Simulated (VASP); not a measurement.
## Geometry relaxation of BN (part 1 of 3)

BN (P6₃/mmc, 4 atoms in the cell), computed with Kohn-Sham DFT of a periodic cell, LDA, VASP PAW LDA potentials, recommended, no spin polarisation (VASP 6.6.1).

The structure derives from an entry of the Crystallography Open Database.

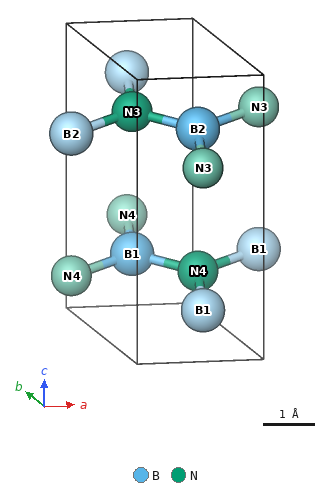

*The structure as given in the input (ball-and-stick view of the cell of the calculation, seen at an oblique angle; neighbours outside the cell are drawn fainter; atoms are numbered from 1 in the order of the input).*

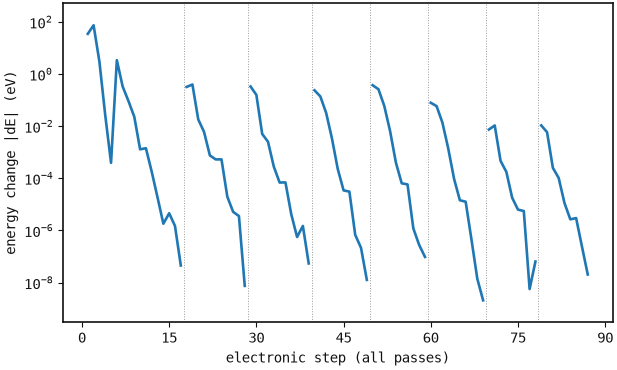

*Convergence of the self-consistent field: energy change |dE| against the electronic step. Each stretch between dotted lines is the SCF of one geometry step of a relaxation.*

The 8 ionic steps take 9 to 17 electronic steps each. The density is held fixed in the first few steps, and dE rises again when its update begins.

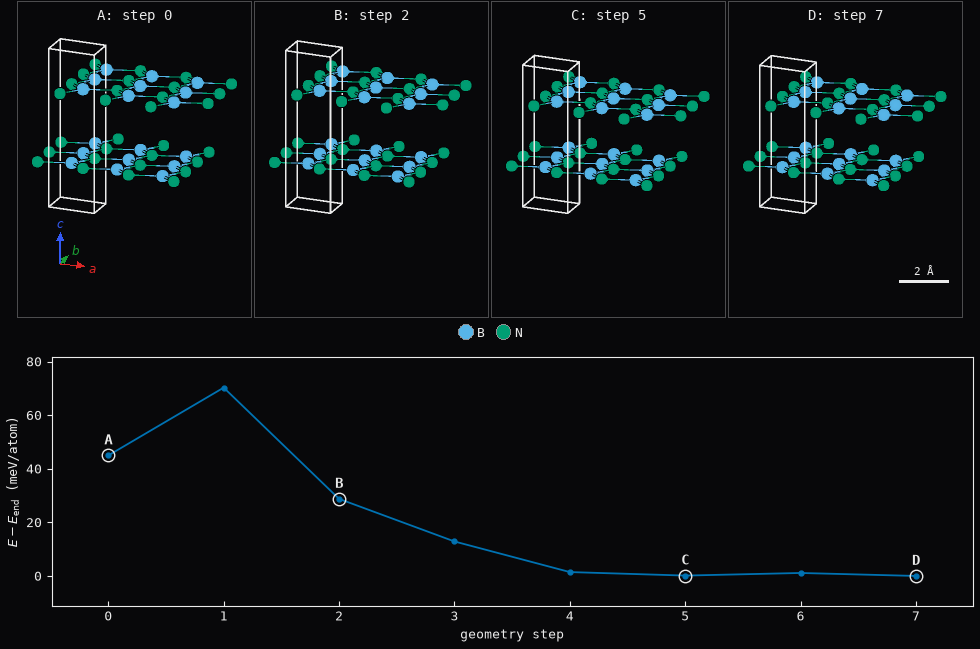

*Frames of the relaxation (ball-and-stick view of the cell of the calculation, repeated 3 × 3 × 1, with bonded neighbours outside it, seen slightly off an axis) above the curves, on which the letters mark them (steps are counted from 0).*

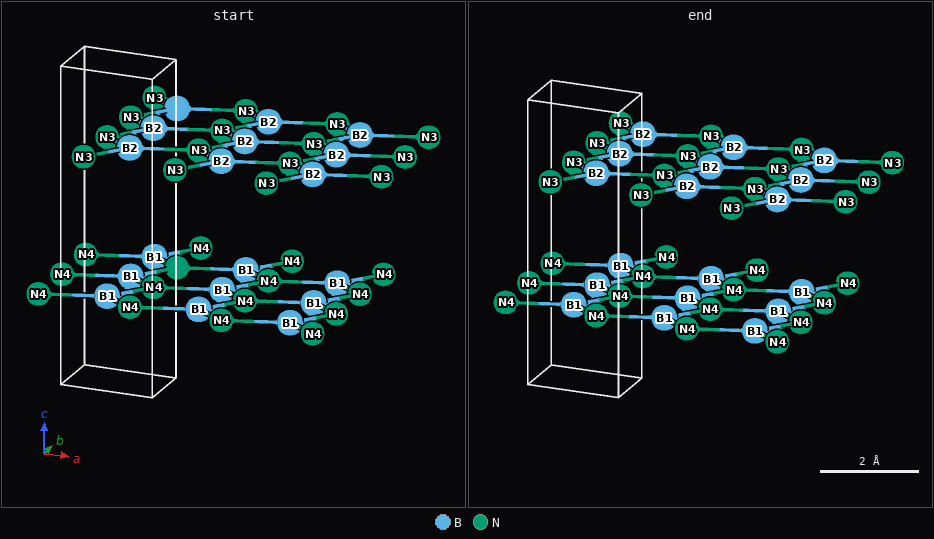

*Before (left) and after (right) the relaxation, at one scale (ball-and-stick view of the cell of the calculation, repeated 3 × 3 × 1, with bonded neighbours outside it, seen slightly off an axis).*

The atoms keep their places relative to the cell (all moves are under 0.005 Å). Cell: a = b 2.498 → 2.475 Å (−0.9 %), c 6.636 → 5.932 Å (−10.6 %). Volume −12.2 %. Distances before and after: B1–N4 1.442 → 1.429 Å. The space group stays P6_3/mmc (No. 194). Over 7 geometry steps the energy falls by 45.0 meV per atom. All forces vanish by symmetry, so only the cell relaxes. (Atoms are counted from 1 in the order of the input.)

The input and output of the run follow.

## INCAR
```
  PREC = Accurate
  ENCUT = 350
  EDIFF = 1E-7
  ISMEAR = 0
  SIGMA = 0.02
  LREAL = False
  LASPH = True
  NELM = 60
  ALGO = Fast
  ISIF = 3
  LWAVE = False
  LCHARG = False
  GGA = CA
  IBRION = 2
  NSW = 80
  EDIFFG = -0.002
```

## KPOINTS
```
regular mesh
0
Gamma
  9 9 4
```

## POSCAR
```
BN
1.0
    2.4982400000      0.0000000000      0.0000000000
   -1.2491200000      2.1635393000      0.0000000000
    0.0000000000      0.0000000000      6.6357000000
B N
2 2
Direct
    0.3333333300      0.6666666700      0.2500000000
    0.6666666700      0.3333333300      0.7500000000
    0.3333333300      0.6666666700      0.7500000000
    0.6666666700      0.3333333300      0.2500000000
```

Command:
```bash
cat potpaw_LDA.64/B/POTCAR potpaw_LDA.64/N/POTCAR > POTCAR
mpirun -np 1 vasp_std > vasp.out
```

## OSZICAR
```
N       E                     dE             d eps       ncg     rms          rms(c)
DAV:   1     0.348109062891E+02    0.34811E+02   -0.68889E+03   880   0.905E+02
DAV:   2    -0.393818856075E+02   -0.74193E+02   -0.66685E+02  1200   0.207E+02
DAV:   3    -0.423853685621E+02   -0.30035E+01   -0.29815E+01  1092   0.437E+01
DAV:   4    -0.424120002458E+02   -0.26632E-01   -0.26608E-01  1072   0.446E+00
DAV:   5    -0.424123924998E+02   -0.39225E-03   -0.39217E-03  1096   0.528E-01    0.110E+01
RMM:   6    -0.390061110152E+02    0.34063E+01   -0.73066E+00   864   0.199E+01    0.508E+00
RMM:   7    -0.386745042981E+02    0.33161E+00   -0.13419E+00   864   0.806E+00    0.311E+00
RMM:   8    -0.385828871122E+02    0.91617E-01   -0.43296E-01   864   0.537E+00    0.855E-01
RMM:   9    -0.385599430377E+02    0.22944E-01   -0.39471E-02   864   0.171E+00    0.241E-01
RMM:  10    -0.385612371133E+02   -0.12941E-02   -0.30482E-02   864   0.128E+00    0.245E-01
RMM:  11    -0.385598115818E+02    0.14255E-02   -0.26663E-03   864   0.428E-01    0.112E-01
RMM:  12    -0.385596334096E+02    0.17817E-03   -0.14585E-03   864   0.299E-01    0.127E-02
RMM:  13    -0.385596517830E+02   -0.18373E-04   -0.17019E-04   864   0.104E-01    0.174E-02
RMM:  14    -0.385596535933E+02   -0.18104E-05   -0.23443E-05   879   0.366E-02    0.172E-02
RMM:  15    -0.385596490372E+02    0.45562E-05   -0.35391E-06   864   0.150E-02    0.921E-03
RMM:  16    -0.385596475499E+02    0.14873E-05   -0.90602E-06   864   0.226E-02    0.903E-04
RMM:  17    -0.385596475951E+02   -0.45188E-07   -0.48334E-07   754   0.566E-03
   1 F= -.38559648E+02 E0= -.38559648E+02  d E =-.385596E+02
       N       E                     dE             d eps       ncg     rms          rms(c)
DAV:   1    -0.388794372922E+02   -0.31979E+00   -0.11254E+01   984   0.379E+01    0.435E+00
RMM:   2    -0.384833646368E+02    0.39607E+00   -0.93616E-01   864   0.838E+00    0.136E+00
RMM:   3    -0.384651931038E+02    0.18172E-01   -0.24347E-01   864   0.388E+00    0.428E-01
RMM:   4    -0.384591787459E+02    0.60144E-02   -0.16099E-02   864   0.123E+00    0.218E-01
RMM:   5    -0.384584232660E+02    0.75548E-03   -0.31855E-03   864   0.516E-01    0.128E-01
RMM:   6    -0.384589537150E+02   -0.53045E-03   -0.27696E-03   864   0.427E-01    0.151E-01
RMM:   7    -0.384584217588E+02    0.53196E-03   -0.12964E-03   864   0.307E-01    0.319E-02
RMM:   8    -0.384584415241E+02   -0.19765E-04   -0.27602E-04   864   0.135E-01    0.217E-02
RMM:   9    -0.384584363448E+02    0.51793E-05   -0.13361E-05   864   0.346E-02    0.118E-02
RMM:  10    -0.384584327907E+02    0.35540E-05   -0.69628E-06   864   0.219E-02    0.324E-03
RMM:  11    -0.384584327833E+02    0.74751E-08   -0.67496E-07   836   0.712E-03
   2 F= -.38458433E+02 E0= -.38458433E+02  d E =0.101215E+00
       N       E                     dE             d eps       ncg     rms          rms(c)
DAV:   1    -0.387905602382E+02   -0.33213E+00   -0.41375E+00   952   0.221E+01    0.273E+00
RMM:   2    -0.386322999502E+02    0.15826E+00   -0.40007E-01   864   0.537E+00    0.747E-01
RMM:   3    -0.386272551574E+02    0.50448E-02   -0.73929E-02   864   0.205E+00    0.262E-01
RMM:   4    -0.386247431659E+02    0.25120E-02   -0.49042E-03   864   0.671E-01    0.118E-01
RMM:   5    -0.386244638424E+02    0.27932E-03   -0.11122E-03   864   0.290E-01    0.657E-02
RMM:   6    -0.386245326337E+02   -0.68791E-04   -0.44944E-04   864   0.173E-01    0.666E-02
RMM:   7    -0.386244630659E+02    0.69568E-04   -0.17212E-04   864   0.114E-01    0.197E-02
RMM:   8    -0.386244672499E+02   -0.41840E-05   -0.33533E-05   864   0.469E-02    0.123E-02
RMM:   9    -0.386244666894E+02    0.56045E-06   -0.23332E-06   856   0.137E-02    0.881E-03
RMM:  10    -0.386244652034E+02    0.14860E-05   -0.39502E-06   863   0.156E-02    0.576E-04
RMM:  11    -0.386244652576E+02   -0.54183E-07   -0.23860E-07   634   0.432E-03
   3 F= -.38624465E+02 E0= -.38624465E+02  d E =-.648177E-01
       N       E                     dE             d eps       ncg     rms          rms(c)
DAV:   1    -0.388621828444E+02   -0.23772E+00   -0.59033E+00   876   0.218E+01    0.194E+00
RMM:   2    -0.387240123566E+02    0.13817E+00   -0.19416E-01   864   0.360E+00    0.858E-01
RMM:   3    -0.386916028129E+02    0.32410E-01   -0.98142E-02   864   0.242E+00    0.310E-01
RMM:   4    -0.386882316725E+02    0.33711E-02   -0.10368E-02   864   0.857E-01    0.892E-02
RMM:   5    -0.386880049653E+02    0.22671E-03   -0.18748E-03   864   0.353E-01    0.370E-02
RMM:   6    -0.386880393598E+02   -0.34394E-04   -0.34397E-04   864   0.150E-01    0.329E-02
RMM:   7    -0.386880085744E+02    0.30785E-04   -0.59513E-05   864   0.682E-02    0.109E-02
RMM:   8    -0.386880078948E+02    0.67957E-06   -0.24018E-05   864   0.400E-02    0.198E-03
RMM:   9    -0.386880081097E+02   -0.21483E-06   -0.41694E-06   865   0.169E-02    0.236E-03
RMM:  10    -0.386880080970E+02    0.12631E-07   -0.47363E-07   706   0.572E-03
   4 F= -.38688008E+02 E0= -.38688008E+02  d E =-.635428E-01
       N       E                     dE             d eps       ncg     rms          rms(c)
DAV:   1    -0.390604024364E+02   -0.37239E+00   -0.11341E+01   864   0.306E+01    0.271E+00
RMM:   2    -0.388003298914E+02    0.26007E+00   -0.37385E-01   864   0.506E+00    0.119E+00
RMM:   3    -0.387405475696E+02    0.59782E-01   -0.18122E-01   864   0.333E+00    0.428E-01
RMM:   4    -0.387340773789E+02    0.64702E-02   -0.18631E-02   864   0.116E+00    0.120E-01
RMM:   5    -0.387336780858E+02    0.39929E-03   -0.32504E-03   864   0.472E-01    0.512E-02
RMM:   6    -0.387337424183E+02   -0.64333E-04   -0.62772E-04   864   0.203E-01    0.452E-02
RMM:   7    -0.387336842243E+02    0.58194E-04   -0.10855E-04   864   0.930E-02    0.151E-02
RMM:   8    -0.387336830352E+02    0.11891E-05   -0.47421E-05   864   0.560E-02    0.340E-03
RMM:   9    -0.387336833127E+02   -0.27750E-06   -0.70752E-06   866   0.220E-02    0.332E-03
RMM:  10    -0.387336832161E+02    0.96608E-07   -0.77361E-07   758   0.730E-03
   5 F= -.38733683E+02 E0= -.38733683E+02  d E =-.109218E+00
       N       E                     dE             d eps       ncg     rms          rms(c)
DAV:   1    -0.388126872942E+02   -0.79004E-01   -0.25539E+00   880   0.145E+01    0.128E+00
RMM:   2    -0.387541310406E+02    0.58556E-01   -0.81139E-02   864   0.237E+00    0.570E-01
RMM:   3    -0.387404236596E+02    0.13707E-01   -0.41749E-02   864   0.160E+00    0.199E-01
RMM:   4    -0.387390245549E+02    0.13991E-02   -0.41534E-03   864   0.554E-01    0.578E-02
RMM:   5    -0.387389278662E+02    0.96689E-04   -0.77151E-04   864   0.229E-01    0.226E-02
RMM:   6    -0.387389422579E+02   -0.14392E-04   -0.14393E-04   864   0.980E-02    0.213E-02
RMM:   7    -0.387389296260E+02    0.12632E-04   -0.23435E-05   864   0.434E-02    0.757E-03
RMM:   8    -0.387389291816E+02    0.44433E-06   -0.12010E-05   864   0.280E-02    0.189E-03
RMM:   9    -0.387389291957E+02   -0.14111E-07   -0.17111E-06   863   0.108E-02    0.170E-03
RMM:  10    -0.387389291936E+02    0.20839E-08   -0.19606E-07   617   0.356E-03
   6 F= -.38738929E+02 E0= -.38738929E+02  d E =-.114464E+00
       N       E                     dE             d eps       ncg     rms          rms(c)
DAV:   1    -0.387463531295E+02   -0.74239E-02   -0.28178E-01   964   0.574E+00    0.685E-01
RMM:   2    -0.387356983498E+02    0.10655E-01   -0.25497E-02   864   0.136E+00    0.198E-01
RMM:   3    -0.387352313590E+02    0.46699E-03   -0.55905E-03   864   0.580E-01    0.680E-02
RMM:   4    -0.387350554717E+02    0.17589E-03   -0.41078E-04   864   0.191E-01    0.295E-02
RMM:   5    -0.387350376095E+02    0.17862E-04   -0.78373E-05   864   0.767E-02    0.160E-02
RMM:   6    -0.387350439038E+02   -0.62943E-05   -0.39027E-05   864   0.500E-02    0.177E-02
RMM:   7    -0.387350383543E+02    0.55495E-05   -0.17225E-05   864   0.352E-02    0.395E-03
RMM:   8    -0.387350383486E+02    0.56418E-08   -0.24106E-06   857   0.128E-02    0.265E-03
RMM:   9    -0.387350382844E+02    0.64237E-07   -0.15869E-07   593   0.357E-03
   7 F= -.38735038E+02 E0= -.38735038E+02  d E =0.389091E-02
       N       E                     dE             d eps       ncg     rms          rms(c)
DAV:   1    -0.387457296656E+02   -0.10691E-01   -0.15382E-01   940   0.421E+00    0.509E-01
RMM:   2    -0.387398508767E+02    0.58788E-02   -0.14255E-02   864   0.101E+00    0.144E-01
RMM:   3    -0.387395991088E+02    0.25177E-03   -0.29701E-03   864   0.420E-01    0.503E-02
RMM:   4    -0.387394962549E+02    0.10285E-03   -0.22173E-04   864   0.139E-01    0.212E-02
RMM:   5    -0.387394850763E+02    0.11179E-04   -0.41719E-05   864   0.555E-02    0.116E-02
RMM:   6    -0.387394877471E+02   -0.26708E-05   -0.18710E-05   864   0.345E-02    0.125E-02
RMM:   7    -0.387394847745E+02    0.29726E-05   -0.86194E-06   864   0.248E-02    0.306E-03
RMM:   8    -0.387394850180E+02   -0.24348E-06   -0.95713E-07   837   0.826E-03    0.191E-03
RMM:   9    -0.387394849976E+02    0.20361E-07   -0.71378E-08   560   0.233E-03
   8 F= -.38739485E+02 E0= -.38739485E+02  d E =-.555804E-03
```

## Parts of OUTCAR
```
PREC = Accurate
   ENCUT = 350
   EDIFF = 1E-7
   ISMEAR = 0
   LREAL = False
   LASPH = True
   NELM = 60
   ISIF = 3
   GGA = CA
   IBRION = 2
   NSW = 80
   EDIFFG = -0.002

 ion  position               nearest neighbor table
   1  0.333  0.667  0.250-   4 1.44   4 1.44   4 1.44
   2  0.667  0.333  0.750-   3 1.44   3 1.44   3 1.44
   3  0.333  0.667  0.750-   2 1.44   2 1.44   2 1.44
   4  0.667  0.333  0.250-   1 1.44   1 1.44   1 1.44

  LATTYP: Found a hexagonal cell.
 ALAT       =     2.4982400000
 C/A-ratio  =     2.6561499296

  Lattice vectors:

 A1 = (   2.4982400000,   0.0000000000,   0.0000000000)
 A2 = (  -1.2491200000,   2.1635393000,   0.0000000000)
 A3 = (   0.0000000000,   0.0000000000,   6.6357000000)

Analysis of symmetry for initial positions (statically):
=====================================================================
 Subroutine PRICEL returns:
 Original cell was already a primitive cell.

 Routine SETGRP: Setting up the symmetry group for a
 hexagonal supercell.

 Subroutine GETGRP returns: Found 24 space group operations
 (whereof 12 operations were pure point group operations)
 out of a pool of 24 trial point group operations.

The static configuration has the point symmetry D_3d.
 The point group associated with its full space group is D_6h.

Analysis of symmetry for dynamics (positions and initial velocities):
=====================================================================
 Subroutine PRICEL returns:
 Original cell was already a primitive cell.

 Routine SETGRP: Setting up the symmetry group for a
 hexagonal supercell.

 Subroutine GETGRP returns: Found 24 space group operations
 (whereof 12 operations were pure point group operations)
 out of a pool of 24 trial point group operations.

The dynamic configuration has the point symmetry D_3d.
 The point group associated with its full space group is D_6h.

 Subroutine INISYM returns: Found 24 space group operations
 (whereof 12 operations are pure point group operations),
 and found     1 'primitive' translations

----------------------------------------------------------------------------------------

                                     Primitive cell

  volume of cell :      35.8662

  direct lattice vectors                    reciprocal lattice vectors
     2.498240000  0.000000000  0.000000000     0.400281798  0.231102805  0.000000000
    -1.249120000  2.163539300  0.000000000     0.000000000  0.462205609  0.000000000
     0.000000000  0.000000000  6.635700000     0.000000000  0.000000000  0.150700002

  length of vectors
     2.498240000  2.498239996  6.635700000     0.462205608  0.462205609  0.150700002

  position of ions in fractional coordinates (direct lattice)
     0.333333330  0.666666670  0.250000000
     0.666666670  0.333333330  0.750000000
     0.333333330  0.666666670  0.750000000
     0.666666670  0.333333330  0.250000000

  ion indices of the primitive-cell ions
   primitive index   ion index
                 1           1
                 2           2
                 3           3
                 4           4

----------------------------------------------------------------------------------------

 KPOINTS: regular mesh
```

(Continued in part 2 of 3.)

Time and hardware: the LDA cell relaxation behind this (4 atoms in its input) took 17 s of wall time on one MPI rank of Intel Xeon 6975P-C (Granite Rapids). The host was shared, so the time is rough.

A closer look at the VASP input:

A setting needs another look in the VASP run above. ENCUT = 350 eV lies below the default cutoff (ENMAX) of the N potential. An incomplete basis shows most in the stress, where it acts as a false pressure (Pulay stress), and so also in a relaxed cell. The usual choice for stresses is about 1.3 times the largest ENMAX.

The run was repeated with this line in the INCAR, all else as before:

```
ENCUT = 520
```

|  | first run | second run |
| --- | --- | --- |
| relaxed volume per atom (Å³) | 7.87 | 8.68 |
| relaxed length of the first cell vector (Å) | 2.475 | 2.491 |
| relaxed length of the third cell vector (Å) | 5.932 | 6.465 |
| gap on the k mesh (eV) | 4.12 | 4.20 |

With the change the relaxed volume per atom grows by 0.81 Å³ (10 %) and the gap rises by 0.08 eV. As far as this setting goes, the second run's values are the better ones. The other settings and the input cell are as before, and weren't tested. The table's cell vectors are those of the input file, which needn't be the axes named or drawn above.

Both runs used VASP 6.6.1, the later one in a build with local bug fixes that don't change this comparison. The second took 45 s on one core of an Intel Xeon 6975P-C, on a shared host.
